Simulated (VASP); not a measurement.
Rh: geometry relaxation (part 2 of 2)

Continued. System: Rh (Fm-3m, 1 atom in the cell). Method: Kohn-Sham DFT of a periodic cell, PBE, VASP PAW PBE potentials, recommended, no spin polarisation (VASP 6.6.1); cutoff 230 eV, 18×18×18 k-mesh, methfessel-paxton of 0.1 eV. The structure was built on a prototype by a generator; it need not be a known phase.

Geometry of the input (Å; fractional positions):
```
0.0000  1.8900  1.8900
1.8900  0.0000  1.8900
1.8900  1.8900  0.0000
Rh 0.0000  0.0000  0.0000
```

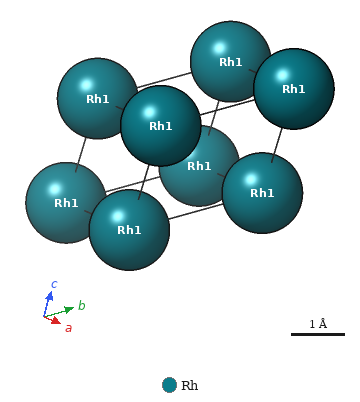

Fig. 1: The geometry at step 3, counting from 0 (spheres-only view of the cell of the calculation, seen at an oblique angle; atoms are numbered from 1 in the order of the input).

### Parts of OUTCAR, continued
```
  energy  without entropy=       -7.1408982091  energy(sigma->0) =       -7.14099101

--------------------------------------- Ionic step        2  -------------------------------------------

 number of electron      14.9999990 magnetization

------------------------ aborting loop because EDIFF is reached ----------------------------------------

  FORCE on cell =-STRESS in cart. coord.  units (eV):
  Direction    XX          YY          ZZ          XY          YZ          ZX
  --------------------------------------------------------------------------------------
  -------------------------------------------------------------------------------------
  Total       11.8323624     11.8323624     11.8323624     -0.0000000     -0.0000000      0.0000000
  in kB     1861.6693715   1861.6693715   1861.6693715     -0.0000000     -0.0000000      0.0000000
  external PRESSURE =    1861.6693715 kB  Pullay stress =       0.0000000 kB

 VOLUME and BASIS-vectors are now :
 -----------------------------------------------------------------------------
  energy-cutoff  :      230.00
  volume of cell :       10.18
      direct lattice vectors                 reciprocal lattice vectors
    -0.000000000  1.720348758  1.720348758    -0.290638743  0.290638743  0.290638743
     1.720348758  0.000000000  1.720348758     0.290638743 -0.290638743  0.290638743
     1.720348758  1.720348758  0.000000000     0.290638743  0.290638743 -0.290638743

 POSITION                                       TOTAL-FORCE (eV/Angst)
 -----------------------------------------------------------------------------------
      1.72035      0.00000      1.72035         0.000000     -0.000000     -0.000000
 -----------------------------------------------------------------------------------
    total drift:                                0.000000     -0.000000      0.000000

  FREE ENERGIE OF THE ION-ELECTRON SYSTEM (eV)
  ---------------------------------------------------
  free  energy   TOTEN  =        -5.7847540151 eV

  energy  without entropy=       -5.7849453928  energy(sigma->0) =       -5.78481781

--------------------------------------- Ionic step        3  -------------------------------------------

 number of electron      15.0000014 magnetization

------------------------ aborting loop because EDIFF is reached ----------------------------------------

  FORCE on cell =-STRESS in cart. coord.  units (eV):
  Direction    XX          YY          ZZ          XY          YZ          ZX
  --------------------------------------------------------------------------------------
  -------------------------------------------------------------------------------------
  Total       -0.1395056     -0.1395056     -0.1395056     -0.0000000      0.0000000      0.0000000
  in kB      -17.1621683    -17.1621683    -17.1621683     -0.0000000      0.0000000      0.0000000
  external PRESSURE =     -17.1621683 kB  Pullay stress =       0.0000000 kB

 VOLUME and BASIS-vectors are now :
 -----------------------------------------------------------------------------
  energy-cutoff  :      230.00
  volume of cell :       13.02
      direct lattice vectors                 reciprocal lattice vectors
    -0.000000000  1.867382767  1.867382767    -0.267754425  0.267754425  0.267754425
     1.867382767  0.000000000  1.867382767     0.267754425 -0.267754425  0.267754425
     1.867382767  1.867382767  0.000000000     0.267754425  0.267754425 -0.267754425

 POSITION                                       TOTAL-FORCE (eV/Angst)
 -----------------------------------------------------------------------------------
      0.00000      0.00000      0.00000        -0.000000      0.000000     -0.000000
 -----------------------------------------------------------------------------------
    total drift:                               -0.000000     -0.000000     -0.000000

  FREE ENERGIE OF THE ION-ELECTRON SYSTEM (eV)
  ---------------------------------------------------
  free  energy   TOTEN  =        -7.1770289806 eV

  energy  without entropy=       -7.1769879187  energy(sigma->0) =       -7.17701529

--------------------------------------- Ionic step        4  -------------------------------------------

 number of electron      15.0000010 magnetization

------------------------ aborting loop because EDIFF is reached ----------------------------------------

  FORCE on cell =-STRESS in cart. coord.  units (eV):
  Direction    XX          YY          ZZ          XY          YZ          ZX
  --------------------------------------------------------------------------------------
  -------------------------------------------------------------------------------------
  Total       -0.0104848     -0.0104848     -0.0104848      0.0000000      0.0000000      0.0000000
  in kB       -1.2934152     -1.2934152     -1.2934152      0.0000000      0.0000000      0.0000000
  external PRESSURE =      -1.2934152 kB  Pullay stress =       0.0000000 kB

 VOLUME and BASIS-vectors are now :
 -----------------------------------------------------------------------------
  energy-cutoff  :      230.00
  volume of cell :       12.99
      direct lattice vectors                 reciprocal lattice vectors
    -0.000000000  1.865669412  1.865669412    -0.268000320  0.268000320  0.268000320
     1.865669412  0.000000000  1.865669412     0.268000320 -0.268000320  0.268000320
     1.865669412  1.865669412  0.000000000     0.268000320  0.268000320 -0.268000320

 POSITION                                       TOTAL-FORCE (eV/Angst)
 -----------------------------------------------------------------------------------
      1.86567      0.00000      1.86567        -0.000000      0.000000      0.000000
 -----------------------------------------------------------------------------------
    total drift:                                0.000000     -0.000000      0.000000

  FREE ENERGIE OF THE ION-ELECTRON SYSTEM (eV)
  ---------------------------------------------------
  free  energy   TOTEN  =        -7.1772388473 eV

  energy  without entropy=       -7.1772049160  energy(sigma->0) =       -7.17722754

--------------------------------------- Ionic step        5  -------------------------------------------

 number of electron      15.0000009 magnetization

------------------------ aborting loop because EDIFF is reached ----------------------------------------

  FORCE on cell =-STRESS in cart. coord.  units (eV):
  Direction    XX          YY          ZZ          XY          YZ          ZX
  --------------------------------------------------------------------------------------
  -------------------------------------------------------------------------------------
  Total        0.0261488      0.0261488      0.0261488     -0.0000000     -0.0000000     -0.0000000
  in kB        3.2282531      3.2282531      3.2282531     -0.0000000     -0.0000000     -0.0000000
  external PRESSURE =       3.2282531 kB  Pullay stress =       0.0000000 kB

 VOLUME and BASIS-vectors are now :
 -----------------------------------------------------------------------------
  energy-cutoff  :      230.00
  volume of cell :       12.98
      direct lattice vectors                 reciprocal lattice vectors
    -0.000000000  1.865182799  1.865182799    -0.268070240  0.268070240  0.268070240
     1.865182799  0.000000000  1.865182799     0.268070240 -0.268070240  0.268070240
     1.865182799  1.865182799  0.000000000     0.268070240  0.268070240 -0.268070240

 POSITION                                       TOTAL-FORCE (eV/Angst)
 -----------------------------------------------------------------------------------
      0.00000      0.00000      0.00000        -0.000000      0.000000      0.000000
 -----------------------------------------------------------------------------------
    total drift:                               -0.000000     -0.000000     -0.000000

  FREE ENERGIE OF THE ION-ELECTRON SYSTEM (eV)
  ---------------------------------------------------
  free  energy   TOTEN  =        -7.1772337466 eV

  energy  without entropy=       -7.1772018319  energy(sigma->0) =       -7.17722311

--------------------------------------- Ionic step        6  -------------------------------------------

 number of electron      15.0000013 magnetization

------------------------ aborting loop because EDIFF is reached ----------------------------------------

  FORCE on cell =-STRESS in cart. coord.  units (eV):
  Direction    XX          YY          ZZ          XY          YZ          ZX
  --------------------------------------------------------------------------------------
  -------------------------------------------------------------------------------------
  Total       -0.1207653     -0.1207653     -0.1207653      0.0000000     -0.0000000      0.0000000
  in kB      -14.8626474    -14.8626474    -14.8626474      0.0000000     -0.0000000      0.0000000
  external PRESSURE =     -14.8626474 kB  Pullay stress =       0.0000000 kB

 VOLUME and BASIS-vectors are now :
 -----------------------------------------------------------------------------
  energy-cutoff  :      230.00
  volume of cell :       13.02
      direct lattice vectors                 reciprocal lattice vectors
     0.000000000  1.867133959  1.867133959    -0.267790106  0.267790106  0.267790106
     1.867133959 -0.000000000  1.867133959     0.267790106 -0.267790106  0.267790106
     1.867133959  1.867133959 -0.000000000     0.267790106  0.267790106 -0.267790106

 POSITION                                       TOTAL-FORCE (eV/Angst)
 -----------------------------------------------------------------------------------
      3.73427      1.86713      1.86713        -0.000000      0.000000     -0.000000
 -----------------------------------------------------------------------------------
    total drift:                                0.000000      0.000000      0.000000

  FREE ENERGIE OF THE ION-ELECTRON SYSTEM (eV)
  ---------------------------------------------------
  free  energy   TOTEN  =        -7.1770815052 eV

  energy  without entropy=       -7.1770414817  energy(sigma->0) =       -7.17706816

--------------------------------------- Ionic step        7  -------------------------------------------

 number of electron      15.0000010 magnetization

 Free energy of the ion-electron system (eV)
  ---------------------------------------------------
  ext. energy  EPLUGINS =         0.00000000
  ---------------------------------------------------
  free energy    TOTEN  =        -7.17724033 eV

  energy without entropy =       -7.17720703  energy(sigma->0) =       -7.17722923

 E-fermi :  12.9812     XC(G=0): -14.4018

 val. band max:       12.9727112511   @ k =   0.5000   0.3889   0.0556
 cond. band min:      12.9815004153   @ k =  -0.4444   0.3333   0.1667
 fundamental gap:      0.0087891642
 Fermi energy:        12.9811770923

 k-point     1 :       0.0000    0.0000    0.0000
  band No.  band energies     occupation
      1     -33.5344      2.00000
      2     -33.5344      2.00000
      3     -33.5344      2.00000
      4       4.6010      2.00000
      5       9.6044      2.00000
      6       9.6044      2.00000
      7       9.6044      2.00000
      8      11.8788      2.00000
      9      11.8788      2.00000
     10      28.9913      0.00000
     11      33.9917      0.00000

 k-point     2 :       0.0556    0.0000    0.0000
  band No.  band energies     occupation
      1     -33.5606      2.00000
      2     -33.5376      2.00000
      3     -33.5376      2.00000
      4       4.7330      2.00000
      5       9.5447      2.00000
      6       9.6576      2.00000
      7       9.6576      2.00000
      8      11.8483      2.00000
      9      11.8483      2.00000
     10      29.1914      0.00000
     11      34.0004      0.00000

 k-point     3 :       0.1111    0.0000    0.0000
  band No.  band energies     occupation
      1     -33.6351      2.00000
      2     -33.5467      2.00000
      3     -33.5466      2.00000
      4       5.1100      2.00000
      5       9.3969      2.00000
      6       9.7968      2.00000
      7       9.7968      2.00000
      8      11.7828      2.00000
      9      11.7828      2.00000
     10      29.7330      0.00000
     11      32.5758      0.00000

 k-point     4 :       0.1667    0.0000    0.0000
  band No.  band energies     occupation
      1     -33.7478      2.00000
      2     -33.5566      2.00000
      3     -33.5566      2.00000
      4       5.6625      2.00000
      5       9.2512      2.00000
      6       9.9546      2.00000
      7       9.9546      2.00000
      8      11.7697      2.00000
      9      11.7697      2.00000
     10      30.4172      0.00000
     11      30.9569      0.00000

 k-point     5 :       0.2222    0.0000    0.0000
  band No.  band energies     occupation
      1     -33.8876      2.00000
      2     -33.5748      2.00000
      3     -33.5748      2.00000
      4       6.2249      2.00000
      5       9.3166      2.00000
      6      10.0184      2.00000
      7      10.0184      2.00000
      8      11.9115      2.00000
      9      11.9115      2.00000
     10      29.3391      0.00000
     11      30.8751      0.00000

 [... the levels of 18 k-points are left out ...]

 k-point    24 :      -0.2222    0.0556    0.0000
  band No.  band energies     occupation
      1     -33.9443      2.00000
      2     -33.6156      2.00000
      3     -33.5735      2.00000
      4       6.4820      2.00000
      5       9.2625      2.00000
      6      10.0313      2.00000
      7      10.0846      2.00000
      8      11.6703      2.00000
      9      12.4227      2.00000
     10      28.8804      0.00000
     11      30.9924      0.00000

 [... further k-points ...]

------------------------ aborting loop because EDIFF is reached ----------------------------------------

  FORCE on cell =-STRESS in cart. coord.  units (eV):
  Direction    XX          YY          ZZ          XY          YZ          ZX
  --------------------------------------------------------------------------------------
  -------------------------------------------------------------------------------------
  Total        0.0010030      0.0010030      0.0010030      0.0000000      0.0000000     -0.0000000
  in kB        0.1237580      0.1237580      0.1237580      0.0000000      0.0000000     -0.0000000
  external PRESSURE =       0.1237580 kB  Pullay stress =       0.0000000 kB

 VOLUME and BASIS-vectors are now :
 -----------------------------------------------------------------------------
  energy-cutoff  :      230.00
  volume of cell :       12.98
      direct lattice vectors                 reciprocal lattice vectors
    -0.000000000  1.865516492  1.865516492    -0.268022289  0.268022289  0.268022289
     1.865516492 -0.000000000  1.865516492     0.268022289 -0.268022289  0.268022289
     1.865516492  1.865516492 -0.000000000     0.268022289  0.268022289 -0.268022289

 POSITION                                       TOTAL-FORCE (eV/Angst)
 -----------------------------------------------------------------------------------
     -0.00000      0.00000      0.00000         0.000000      0.000000      0.000000
 -----------------------------------------------------------------------------------
    total drift:                               -0.000000     -0.000000     -0.000000

  FREE ENERGIE OF THE ION-ELECTRON SYSTEM (eV)
  ---------------------------------------------------
  free  energy   TOTEN  =        -7.1772403301 eV

  energy  without entropy=       -7.1772070329  energy(sigma->0) =       -7.17722923

 reached required accuracy - stopping structural energy minimisation
```

### CONTCAR
```
Rh
   1.00000000000000
    -0.0000000000000000    1.8655164923776504    1.8655164923776504
     1.8655164923776504   -0.0000000000000000    1.8655164923776504
     1.8655164923776504    1.8655164923776504   -0.0000000000000000
  Rh
     1
Direct
     0.0000000000000000    0.0000000000000000    0.0000000000000000

  0.00000000E+00  0.00000000E+00  0.00000000E+00
```

### Trajectory as extended XYZ (Å, eV, eV/Å), 7 frames, from step=0 to step=6
```
1
Lattice="0.0000 1.8900 1.8900 1.8900 0.0000 1.8900 1.8900 1.8900 0.0000" Properties=species:S:1:pos:R:3:forces:R:3 step=0 energy=-7.14104
Rh    0.0000    0.0000    0.0000    0.0000   0.0000   0.0000
1
Lattice="-0.0000 1.7203 1.7203 1.7203 0.0000 1.7203 1.7203 1.7203 0.0000" Properties=species:S:1:pos:R:3:forces:R:3 step=1 energy=-5.78475
Rh    1.7203    0.0000    1.7203    0.0000   0.0000   0.0000
1
Lattice="-0.0000 1.8674 1.8674 1.8674 0.0000 1.8674 1.8674 1.8674 0.0000" Properties=species:S:1:pos:R:3:forces:R:3 step=2 energy=-7.17703
Rh    0.0000    0.0000    0.0000    0.0000   0.0000   0.0000
1
Lattice="-0.0000 1.8657 1.8657 1.8657 0.0000 1.8657 1.8657 1.8657 0.0000" Properties=species:S:1:pos:R:3:forces:R:3 step=3 energy=-7.17724
Rh    1.8657    0.0000    1.8657    0.0000   0.0000   0.0000
1
Lattice="-0.0000 1.8652 1.8652 1.8652 0.0000 1.8652 1.8652 1.8652 0.0000" Properties=species:S:1:pos:R:3:forces:R:3 step=4 energy=-7.17723
Rh    0.0000    0.0000    0.0000    0.0000   0.0000   0.0000
1
Lattice="0.0000 1.8671 1.8671 1.8671 -0.0000 1.8671 1.8671 1.8671 -0.0000" Properties=species:S:1:pos:R:3:forces:R:3 step=5 energy=-7.17708
Rh    3.7343    1.8671    1.8671    0.0000   0.0000   0.0000
1
Lattice="-0.0000 1.8655 1.8655 1.8655 -0.0000 1.8655 1.8655 1.8655 -0.0000" Properties=species:S:1:pos:R:3:forces:R:3 step=6 energy=-7.17724
Rh    0.0000    0.0000    0.0000    0.0000   0.0000   0.0000
```

### Summary

```csv
quantity,value
outcome,converged
space group (tolerance 0.01 Å),Fm-3m (225)
electrons treated,15
free energy,−7.1772 eV
Fermi energy,12.981 eV
gap on the k-point mesh,none (metallic)
pressure,0.01 GPa
final volume,12.98 Å³
largest force (length of the vector) at the end,under 0.001 eV/Å
final cell,"a = 2.638 Å, b = 2.638 Å, c = 2.638 Å, α = 60.00°, β = 60.00°, γ = 60.00°"
hardware,"1 thread of Intel Xeon (Granite Rapids), 64 GiB of memory available, shared host"
wall time,17 s
peak memory,0.12 GiB
```

Checking the settings:

A setting needs another look in the VASP run above. ENCUT = 230 eV lies below the default cutoff (ENMAX) of the Rh_pv potential. An incomplete basis shows most in the stress, where it acts as a false pressure (Pulay stress), and so also in a relaxed cell. The usual choice for stresses is about 1.3 times the largest ENMAX.

The run was repeated with this line in the INCAR, all else as before:

```
ENCUT = 320
```

|  | first run | second run |
| --- | --- | --- |
| relaxed volume per atom (Å³) | 12.98 | 13.99 |
| relaxed length of the first cell vector (Å) | 2.638 | 2.705 |

With the change the relaxed volume per atom grows by 1.01 Å³ (7.8 %). As far as this setting goes, the second run's values are the better ones. The other settings and the input cell are as before, and weren't tested.

Both runs used VASP 6.6.1, the later one in a build with local bug fixes that don't change this comparison. The second took 18 s on one core of an Intel Xeon 6975P-C, on a shared host.

The run was started with:

```sh
cat potpaw_PBE.64/Rh_pv/POTCAR > POTCAR
mpirun -np 1 vasp_std > vasp.out
```
